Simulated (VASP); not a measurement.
**Run report: NiSi8H, geometry relaxation (part 4 of 5)**

The same run, continued: NiSi8H (interface cell, 10 atoms in the cell); Kohn-Sham DFT of a periodic cell, PBE, VASP PAW PBE potentials, recommended, no spin polarisation (VASP 6.6.1); cutoff 240 eV, 10×10×1 k-mesh, methfessel-paxton of 0.1 eV. 

Geometry of the input (Å; fractional positions):
```
3.8669  0.0000  0.0000
-1.9334  3.3488  0.0000
0.0000  0.0000  24.3587
Si 0.0000  0.0000  0.3079
Si 0.6667  0.3333  0.3403
Si 0.6667  0.3333  0.4375
Si 0.3333  0.6667  0.4699
Si 0.3333  0.6667  0.5671
Si 0.0000  0.0000  0.5995
Si 0.0000  1.0000  0.6899
Si 0.3333  0.6667  0.7537
Ni 0.6667  0.3333  0.7218
H  0.0000  0.0000  0.2463
```

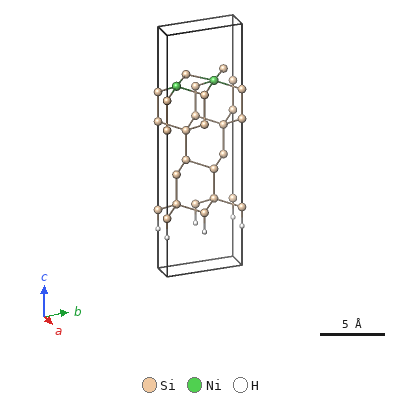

*The geometry at step 6, counting from 0 (ball-and-stick view of the 1 × 2 repeat of the cell, with the vacuum cut short, seen slightly off an axis).*

## Parts of OUTCAR, continued
```
 k-point     1 :       0.0000    0.0000    0.0000
  band No.  band energies     occupation
      1     -10.6085      2.00000
      2     -10.3007      2.00000
      3      -9.7156      2.00000
      4      -8.9304      2.00000
      5      -5.6146      2.00000
      6      -4.6565      2.00000
      7      -2.9853      2.00000
      8      -2.8573      2.00000
      9      -2.8573      2.00000
     10      -1.3750      2.00000
     11      -0.8251      2.00000
     12      -0.8251      2.00000
     13      -0.5661      2.00000
     14       0.0282      2.00000
     15       0.0282      2.00000
     16       0.4051      2.00000
     17       0.4052      2.00000
     18       0.8552      1.91004
     19       0.8552      1.90999
     20       0.9667      0.34312
     21       2.6486     -0.00000
     22       2.7684     -0.00000
     23       2.7684     -0.00000
     24       2.9546      0.00000
     25       3.3483      0.00000
     26       3.6307      0.00000
     27       3.6307      0.00000

 k-point     2 :       0.1000    0.0000    0.0000
  band No.  band energies     occupation
      1     -10.4928      2.00000
      2     -10.1820      2.00000
      3      -9.5995      2.00000
      4      -8.8165      2.00000
      5      -5.5692      2.00000
      6      -4.6375      2.00000
      7      -3.1917      2.00000
      8      -2.7974      2.00000
      9      -2.7656      2.00000
     10      -1.3916      2.00000
     11      -0.8690      2.00000
     12      -0.8449      2.00000
     13      -0.7862      2.00000
     14      -0.6663      2.00000
     15      -0.2845      2.00000
     16      -0.2284      2.00000
     17       0.0575      2.00000
     18       0.2010      2.00000
     19       0.7021      2.00744
     20       0.9169      1.11761
     21       1.6805     -0.00000
     22       2.0858     -0.00000
     23       3.0521      0.00000
     24       3.2922      0.00000
     25       3.5493      0.00000
     26       3.8735      0.00000
     27       4.0894      0.00000

 k-point     3 :       0.2000    0.0000    0.0000
  band No.  band energies     occupation
      1     -10.1509      2.00000
      2      -9.8316      2.00000
      3      -9.2566      2.00000
      4      -8.4813      2.00000
      5      -5.5014      2.00000
      6      -4.6826      2.00000
      7      -3.5848      2.00000
      8      -2.8440      2.00000
      9      -2.6255      2.00000
     10      -2.1480      2.00000
     11      -1.9627      2.00000
     12      -1.4235      2.00000
     13      -1.0305      2.00000
     14      -0.9165      2.00000
     15      -0.7304      2.00000
     16      -0.7059      2.00000
     17      -0.4671      2.00000
     18      -0.2308      2.00000
     19       0.2480      2.00000
     20       0.3206      2.00000
     21       0.7493      2.03322
     22       1.1500     -0.00629
     23       2.7411     -0.00000
     24       3.0490      0.00000
     25       3.4002      0.00000
     26       3.8008      0.00000
     27       4.3509      0.00000

 k-point     4 :       0.3000    0.0000    0.0000
  band No.  band energies     occupation
      1      -9.6010      2.00000
      2      -9.2707      2.00000
      3      -8.7078      2.00000
      4      -7.9511      2.00000
      5      -5.6859      2.00000
      6      -5.0915      2.00000
      7      -4.2538      2.00000
      8      -3.5357      2.00000
      9      -3.0858      2.00000
     10      -2.6807      2.00000
     11      -2.3438      2.00000
     12      -1.9692      2.00000
     13      -1.2991      2.00000
     14      -1.1792      2.00000
     15      -0.9837      2.00000
     16      -0.9720      2.00000
     17      -0.6182      2.00000
     18      -0.5856      2.00000
     19      -0.3246      2.00000
     20      -0.0880      2.00000
     21       0.3280      2.00000
     22       0.5336      2.00000
     23       2.2986     -0.00000
     24       2.8126     -0.00000
     25       3.0502      0.00000
     26       3.4837      0.00000
     27       3.8661      0.00000

 k-point     5 :       0.4000    0.0000    0.0000
  band No.  band energies     occupation
      1      -8.9005      2.00000
      2      -8.5729      2.00000
      3      -8.0386      2.00000
      4      -7.3525      2.00000
      5      -6.3256      2.00000
      6      -5.8276      2.00000
      7      -5.2400      2.00000
      8      -4.5905      2.00000
      9      -3.2520      2.00000
     10      -2.8367      2.00000
     11      -2.0887      2.00000
     12      -1.9737      2.00000
     13      -1.5972      2.00000
     14      -1.4561      2.00000
     15      -1.1769      2.00000
     16      -1.1667      2.00000
     17      -0.8766      2.00000
     18      -0.8246      2.00000
     19      -0.4863      2.00000
     20      -0.3701      2.00000
     21      -0.1993      2.00000
     22       0.6212      2.00016
     23       2.0812     -0.00000
     24       2.6260     -0.00000
     25       2.6986     -0.00000
     26       3.0817      0.00000
     27       3.3526      0.00000

 [... the levels of 8 k-points are left out ...]

 k-point    14 :       0.3000    0.3000    0.0000
  band No.  band energies     occupation
      1      -7.9161      2.00000
      2      -7.7042      2.00000
      3      -7.3674      2.00000
      4      -6.9095      2.00000
      5      -6.6994      2.00000
      6      -5.9564      2.00000
      7      -5.6478      2.00000
      8      -5.3373      2.00000
      9      -4.0137      2.00000
     10      -3.2142      2.00000
     11      -2.9347      2.00000
     12      -2.7876      2.00000
     13      -2.4563      2.00000
     14      -2.1774      2.00000
     15      -1.9085      2.00000
     16      -1.4598      2.00000
     17      -1.3837      2.00000
     18      -1.0773      2.00000
     19      -0.9673      2.00000
     20      -0.5539      2.00000
     21      -0.4089      2.00000
     22       1.3979     -0.00000
     23       2.2045     -0.00000
     24       3.2564      0.00000
     25       3.4488      0.00000
     26       4.0393      0.00000
     27       4.6644      0.00000

------------------------ aborting loop because EDIFF is reached ----------------------------------------

 vacuum level on the upper side and lower side of the slab       (xc-potential included)         0.037        -0.498

  FORCE on cell =-STRESS in cart. coord.  units (eV):
  Direction    XX          YY          ZZ          XY          YZ          ZX
  --------------------------------------------------------------------------------------
  -------------------------------------------------------------------------------------
  Total       -3.5975558     -3.5975558     -2.0829522     -0.0000001      0.0000000     -0.0000000
  in kB      -18.2728854    -18.2728859    -10.5798351     -0.0000003      0.0000000     -0.0000000
  external PRESSURE =     -15.7085355 kB  Pullay stress =       0.0000000 kB

 VOLUME and BASIS-vectors are now :
 -----------------------------------------------------------------------------
  energy-cutoff  :      240.00
  volume of cell :      315.44
      direct lattice vectors                 reciprocal lattice vectors
     3.866898300  0.000000000  0.000000000     0.258605198  0.149305775  0.000000000
    -1.933449100  3.348832200  0.000000000     0.000000000  0.298611558  0.000000000
     0.000000000  0.000000000 24.358741590     0.000000000  0.000000000  0.041053024

 POSITION                                       TOTAL-FORCE (eV/Angst)
 -----------------------------------------------------------------------------------
      0.00000      0.00000      7.49447        -0.000000     -0.000000      0.000716
      1.93345      1.11628      8.25549         0.000000     -0.000000      0.003671
      1.93345      1.11628     10.62046         0.000000     -0.000000      0.006636
     -0.00000      2.23256     11.40881         0.000000     -0.000000      0.009842
     -0.00000      2.23256     13.78075         0.000000     -0.000000     -0.002661
     -1.93345      3.34883     14.56279        -0.000000     -0.000000      0.000281
      0.00000      0.00000     16.92658         0.000000     -0.000000     -0.001362
     -0.00000      2.23256     18.27652        -0.000000      0.000000     -0.004248
      1.93345      1.11628     17.74661        -0.000000      0.000000      0.005679
      0.00000      0.00000      5.98349        -0.000000     -0.000000     -0.018554
 -----------------------------------------------------------------------------------
    total drift:                               -0.000281      0.000157      0.000556

  FREE ENERGIE OF THE ION-ELECTRON SYSTEM (eV)
  ---------------------------------------------------
  free  energy   TOTEN  =       -51.7941006843 eV

  energy  without entropy=      -51.7899440435  energy(sigma->0) =      -51.79271514

 reached required accuracy - stopping structural energy minimisation

 vacuum level on the upper side and lower side of the slab         6.014         5.463
```

## CONTCAR
```
Si8NiH
   1.00000000000000
     3.8668982999999999    0.0000000000000000    0.0000000000000000
    -1.9334491000000000    3.3488321999999999    0.0000000000000000
     0.0000000000000000    0.0000000000000000   24.3587415900000011
  Si              Ni              H
     8     1     1
Direct
     0.0000000000000000    0.0000000000000000    0.3076707207876070
     0.6666669999999968    0.3333330000000032    0.3389129117992027
     0.6666669999999968    0.3333330000000032    0.4360020147563698
     0.3333330000000032    0.6666669999999968    0.4683660984587407
     0.3333330000000032    0.6666669999999968    0.5657415250906054
     0.0000000000000000    1.0000000000000000    0.5978464545686887
     0.0000000000000000    0.0000000000000000    0.6948871362655243
     0.3333330000000032    0.6666669999999968    0.7503063755968093
     0.6666669999999968    0.3333330000000032    0.7285521370527579
     0.0000000000000000    0.0000000000000000    0.2456401656237078

  0.00000000E+00  0.00000000E+00  0.00000000E+00
  0.00000000E+00  0.00000000E+00  0.00000000E+00
  0.00000000E+00  0.00000000E+00  0.00000000E+00
  0.00000000E+00  0.00000000E+00  0.00000000E+00
  0.00000000E+00  0.00000000E+00  0.00000000E+00
  0.00000000E+00  0.00000000E+00  0.00000000E+00
  0.00000000E+00  0.00000000E+00  0.00000000E+00
  0.00000000E+00  0.00000000E+00  0.00000000E+00
  0.00000000E+00  0.00000000E+00  0.00000000E+00
  0.00000000E+00  0.00000000E+00  0.00000000E+00
```

## Trajectory as extended XYZ (Å, eV, eV/Å), 23 frames, from step=0 to step=22
```
10
Lattice="3.8669 0.0000 0.0000 -1.9334 3.3488 0.0000 0.0000 0.0000 24.3587" Properties=species:S:1:pos:R:3:forces:R:3 step=0 energy=-51.54659
Si    0.0000    0.0000    7.5000    0.0000   0.0000   0.3692
Si    1.9335    1.1163    8.2893    0.0000   0.0000  -0.1467
Si    1.9335    1.1163   10.6573    0.0000   0.0000  -0.0524
Si    0.0000    2.2326   11.4467    0.0000   0.0000  -0.0087
Si    0.0000    2.2326   13.8146    0.0000   0.0000  -0.0727
Si    0.0000    0.0000   14.6040    0.0000   0.0000  -1.7058
Si    0.0000    0.0000   16.8040    0.0000   0.0000   2.2777
Si    0.0000    2.2326   18.3587    0.0000   0.0000  -1.0869
Ni    1.9335    1.1163   17.5813    0.0000   0.0000   0.6112
H     0.0000    0.0000    6.0000    0.0000   0.0000  -0.1849
10
Lattice="3.8669 0.0000 0.0000 -1.9334 3.3488 0.0000 0.0000 0.0000 24.3587" Properties=species:S:1:pos:R:3:forces:R:3 step=1 energy=-51.74306
Si    3.8669    0.0000    7.5178    0.0000   0.0000  -0.1976
Si    1.9335    1.1163    8.2823    0.0000   0.0000   0.0280
Si    1.9335    1.1163   10.6548    0.0000   0.0000  -0.0385
Si    0.0000    2.2326   11.4462    0.0000   0.0000  -0.1246
Si    0.0000    2.2326   13.8111    0.0000   0.0000  -0.2934
Si    3.8669    0.0000   14.5217    0.0000   0.0000   0.4799
Si    3.8669    0.0000   16.9139    0.0000   0.0000  -0.1726
Si    0.0000    2.2326   18.3063    0.0000   0.0000  -0.3869
Ni    1.9335    1.1163   17.6108    0.0000   0.0000   0.4784
H     3.8669    0.0000    5.9911    0.0000   0.0000   0.2274
10
Lattice="3.8669 0.0000 0.0000 -1.9334 3.3488 0.0000 0.0000 0.0000 24.3587" Properties=species:S:1:pos:R:3:forces:R:3 step=2 energy=-51.74411
Si    0.0000    0.0000    7.5164    0.0000   0.0000  -0.1522
Si    1.9335    1.1163    8.2828    0.0000   0.0000   0.0122
Si    1.9335    1.1163   10.6550    0.0000   0.0000  -0.0366
Si    0.0000    2.2326   11.4463    0.0000   0.0000  -0.1182
Si    0.0000    2.2326   13.8114    0.0000   0.0000  -0.2727
Si    0.0000    0.0000   14.5283    0.0000   0.0000   0.3510
Si    0.0000    0.0000   16.9050    0.0000   0.0000  -0.0251
Si    0.0000    2.2326   18.3105    0.0000   0.0000  -0.4427
Ni    1.9335    1.1163   17.6084    0.0000   0.0000   0.4881
H     0.0000    0.0000    5.9918    0.0000   0.0000   0.1961
10
Lattice="3.8669 0.0000 0.0000 -1.9334 3.3488 0.0000 0.0000 0.0000 24.3587" Properties=species:S:1:pos:R:3:forces:R:3 step=3 energy=-51.76960
Si    3.8669    0.0000    7.5103    0.0000   0.0000   0.1114
Si    1.9335    1.1163    8.2829    0.0000   0.0000  -0.0388
Si    1.9335    1.1163   10.6531    0.0000   0.0000  -0.0530
Si    0.0000    2.2326   11.4406    0.0000   0.0000  -0.1362
Si    0.0000    2.2326   13.7982    0.0000   0.0000  -0.0820
Si    1.9334    3.3488   14.5396    0.0000   0.0000   0.1964
Si    3.8669    0.0000   16.9110    0.0000   0.0000  -0.0731
Si    0.0000    2.2326   18.2861    0.0000   0.0000  -0.2392
Ni    1.9335    1.1163   17.6335    0.0000   0.0000   0.3455
H     0.0000    0.0000    6.0005    0.0000   0.0000  -0.0310
10
Lattice="3.8669 0.0000 0.0000 -1.9334 3.3488 0.0000 0.0000 0.0000 24.3587" Properties=species:S:1:pos:R:3:forces:R:3 step=4 energy=-51.77933
Si    0.0000    0.0000    7.5036    0.0000   0.0000   0.4241
Si    1.9335    1.1163    8.2831    0.0000   0.0000  -0.0966
Si    1.9335    1.1163   10.6510    0.0000   0.0000  -0.0731
Si    0.0000    2.2326   11.4343    0.0000   0.0000  -0.1556
Si    0.0000    2.2326   13.7836    0.0000   0.0000   0.1264
Si    0.0000    0.0000   14.5521    0.0000   0.0000   0.0336
Si   -1.9334    3.3488   16.9178    0.0000   0.0000  -0.1334
Si    0.0000    2.2326   18.2588    0.0000   0.0000  -0.0461
Ni    1.9335    1.1163   17.6615    0.0000   0.0000   0.2233
H    -1.9334    3.3488    6.0103    0.0000   0.0000  -0.3026
10
Lattice="3.8669 0.0000 0.0000 -1.9334 3.3488 0.0000 0.0000 0.0000 24.3587" Properties=species:S:1:pos:R:3:forces:R:3 step=5 energy=-51.78760
Si    3.8669    0.0000    7.5241    0.0000   0.0000  -0.2673
Si    1.9335    1.1163    8.2775    0.0000   0.0000   0.0592
Si    1.9335    1.1163   10.6455    0.0000   0.0000  -0.0932
Si    0.0000    2.2326   11.4215    0.0000   0.0000  -0.0051
Si    0.0000    2.2326   13.7820    0.0000   0.0000   0.0814
Si    1.9334    3.3488   14.5617    0.0000   0.0000  -0.0953
Si    3.8669    0.0000   16.9141    0.0000   0.0000  -0.0482
Si    0.0000    2.2326   18.2396    0.0000   0.0000   0.0566
Ni    1.9335    1.1163   17.6914    0.0000   0.0000   0.1091
H     0.0000    0.0000    5.9986    0.0000   0.0000   0.2029
10
Lattice="3.8669 0.0000 0.0000 -1.9334 3.3488 0.0000 0.0000 0.0000 24.3587" Properties=species:S:1:pos:R:3:forces:R:3 step=6 energy=-51.78830
Si    0.0000    0.0000    7.5196    0.0000   0.0000  -0.1211
Si    1.9335    1.1163    8.2788    0.0000   0.0000   0.0251
Si    1.9335    1.1163   10.6467    0.0000   0.0000  -0.0885
Si    0.0000    2.2326   11.4243    0.0000   0.0000  -0.0386
Si    0.0000    2.2326   13.7824    0.0000   0.0000   0.0915
Si    0.0000    0.0000   14.5596    0.0000   0.0000  -0.0670
Si    0.0000    0.0000   16.9149    0.0000   0.0000  -0.0671
Si    0.0000    2.2326   18.2439    0.0000   0.0000   0.0349
Ni    1.9335    1.1163   17.6848    0.0000   0.0000   0.1334
H     0.0000    0.0000    6.0012    0.0000   0.0000   0.0974
10
Lattice="3.8669 0.0000 0.0000 -1.9334 3.3488 0.0000 0.0000 0.0000 24.3587" Properties=species:S:1:pos:R:3:forces:R:3 step=7 energy=-51.79078
Si    3.8669    0.0000    7.5175    0.0000   0.0000  -0.0387
Si    1.9335    1.1163    8.2789    0.0000   0.0000  -0.0347
Si    1.9335    1.1163   10.6405    0.0000   0.0000  -0.0280
Si    0.0000    2.2326   11.4193    0.0000   0.0000   0.0304
Si    0.0000    2.2326   13.7871    0.0000   0.0000  -0.0301
Si    1.9334    3.3488   14.5580    0.0000   0.0000  -0.0422
Si    1.9334    3.3488   16.9103    0.0000   0.0000  -0.0045
Si    0.0000    2.2326   18.2414    0.0000   0.0000   0.0476
Ni    1.9335    1.1163   17.6990    0.0000   0.0000   0.0761
H     1.9334    3.3488    6.0039    0.0000   0.0000   0.0242
10
Lattice="3.8669 0.0000 0.0000 -1.9334 3.3488 0.0000 0.0000 0.0000 24.3587" Properties=species:S:1:pos:R:3:forces:R:3 step=8 energy=-51.79099
Si    0.0000    0.0000    7.5168    0.0000   0.0000  -0.0074
Si    1.9335    1.1163    8.2789    0.0000   0.0000  -0.0575
Si    1.9335    1.1163   10.6382    0.0000   0.0000  -0.0052
Si    0.0000    2.2326   11.4174    0.0000   0.0000   0.0559
Si    0.0000    2.2326   13.7889    0.0000   0.0000  -0.0754
Si    0.0000    0.0000   14.5574    0.0000   0.0000  -0.0328
Si    0.0000    0.0000   16.9086    0.0000   0.0000   0.0189
Si    0.0000    2.2326   18.2405    0.0000   0.0000   0.0521
Ni    1.9335    1.1163   17.7044    0.0000   0.0000   0.0551
H     0.0000    0.0000    6.0049    0.0000   0.0000  -0.0038
10
Lattice="3.8669 0.0000 0.0000 -1.9334 3.3488 0.0000 0.0000 0.0000 24.3587" Properties=species:S:1:pos:R:3:forces:R:3 step=9 energy=-51.79184
Si    0.0000    0.0000    7.5157    0.0000   0.0000   0.0017
Si    1.9335    1.1163    8.2756    0.0000   0.0000  -0.0272
Si    1.9335    1.1163   10.6361    0.0000   0.0000   0.0067
Si    0.0000    2.2326   11.4193    0.0000   0.0000  -0.0055
Si    0.0000    2.2326   13.7857    0.0000   0.0000  -0.0375
Si   -1.9334    3.3488   14.5550    0.0000   0.0000  -0.0097
Si   -1.9334    3.3488   16.9084    0.0000   0.0000   0.0195
Si    0.0000    2.2326   18.2429    0.0000   0.0000   0.0480
Ni    1.9335    1.1163   17.7117    0.0000   0.0000   0.0346
H    -1.9334    3.3488    6.0055    0.0000   0.0000  -0.0306
10
Lattice="3.8669 0.0000 0.0000 -1.9334 3.3488 0.0000 0.0000 0.0000 24.3587" Properties=species:S:1:pos:R:3:forces:R:3 step=10 energy=-51.79210
Si    0.0000    0.0000    7.5148    0.0000   0.0000   0.0099
Si    1.9335    1.1163    8.2724    0.0000   0.0000   0.0009
Si    1.9335    1.1163   10.6342    0.0000   0.0000   0.0173
Si    0.0000    2.2326   11.4210    0.0000   0.0000  -0.0625
Si    0.0000    2.2326   13.7828    0.0000   0.0000  -0.0023
Si    0.0000    0.0000   14.5528    0.0000   0.0000   0.0118
Si    0.0000    0.0000   16.9083    0.0000   0.0000   0.0199
Si    0.0000    2.2326   18.2451    0.0000   0.0000   0.0441
Ni    1.9335    1.1163   17.7185    0.0000   0.0000   0.0166
H     0.0000    0.0000    6.0060    0.0000   0.0000  -0.0557
10
Lattice="3.8669 0.0000 0.0000 -1.9334 3.3488 0.0000 0.0000 0.0000 24.3587" Properties=species:S:1:pos:R:3:forces:R:3 step=11 energy=-51.79259
Si    0.0000    0.0000    7.5148    0.0000   0.0000  -0.0605
Si    1.9335    1.1163    8.2703    0.0000   0.0000   0.0265
Si    1.9335    1.1163   10.6341    0.0000   0.0000  -0.0164
Si    0.0000    2.2326   11.4177    0.0000   0.0000  -0.0338
Si    0.0000    2.2326   13.7807    0.0000   0.0000   0.0014
Si   -1.9334    3.3488   14.5521    0.0000   0.0000   0.0197
Si   -1.9334    3.3488   16.9096    0.0000   0.0000   0.0215
Si    0.0000    2.2326   18.2498    0.0000   0.0000   0.0341
Ni    1.9335    1.1163   17.7243    0.0000   0.0000   0.0064
H    -1.9334    3.3488    6.0024    0.0000   0.0000   0.0012
```

(Continued in part 5 of 5.)

Run time: the PBE relaxation behind this (10 atoms in its input) needed 3.8 min (wall time) on 4 MPI ranks of Intel Xeon 6975P-C (Granite Rapids). Command: `mpirun -np 4 vasp_std > vasp.out`. The host was shared with other jobs.

Refining the calculation:

There is a fault in the input of the VASP run above. ENCUT = 240 eV lies below the default cutoff (ENMAX) of the Ni potential. An incomplete basis shows most in the stress, where it acts as a false pressure (Pulay stress), and so also in a relaxed cell. The usual choice for stresses is about 1.3 times the largest ENMAX.

The run was repeated with this line in the INCAR, all else as before:

```
ENCUT = 360
```

|  | first run | second run |
| --- | --- | --- |
| pressure (GPa) | -1.57 | -0.61 |

With the change the pressure rises by 0.96 GPa. As far as this setting goes, the second run's values are the better ones. The other settings and the input cell are as before, and weren't tested.

Both runs used VASP 6.6.1, the later one in a build with local bug fixes that don't change this comparison. The second took 34 min on one core of an Intel Xeon Platinum 8375C, on a shared host.
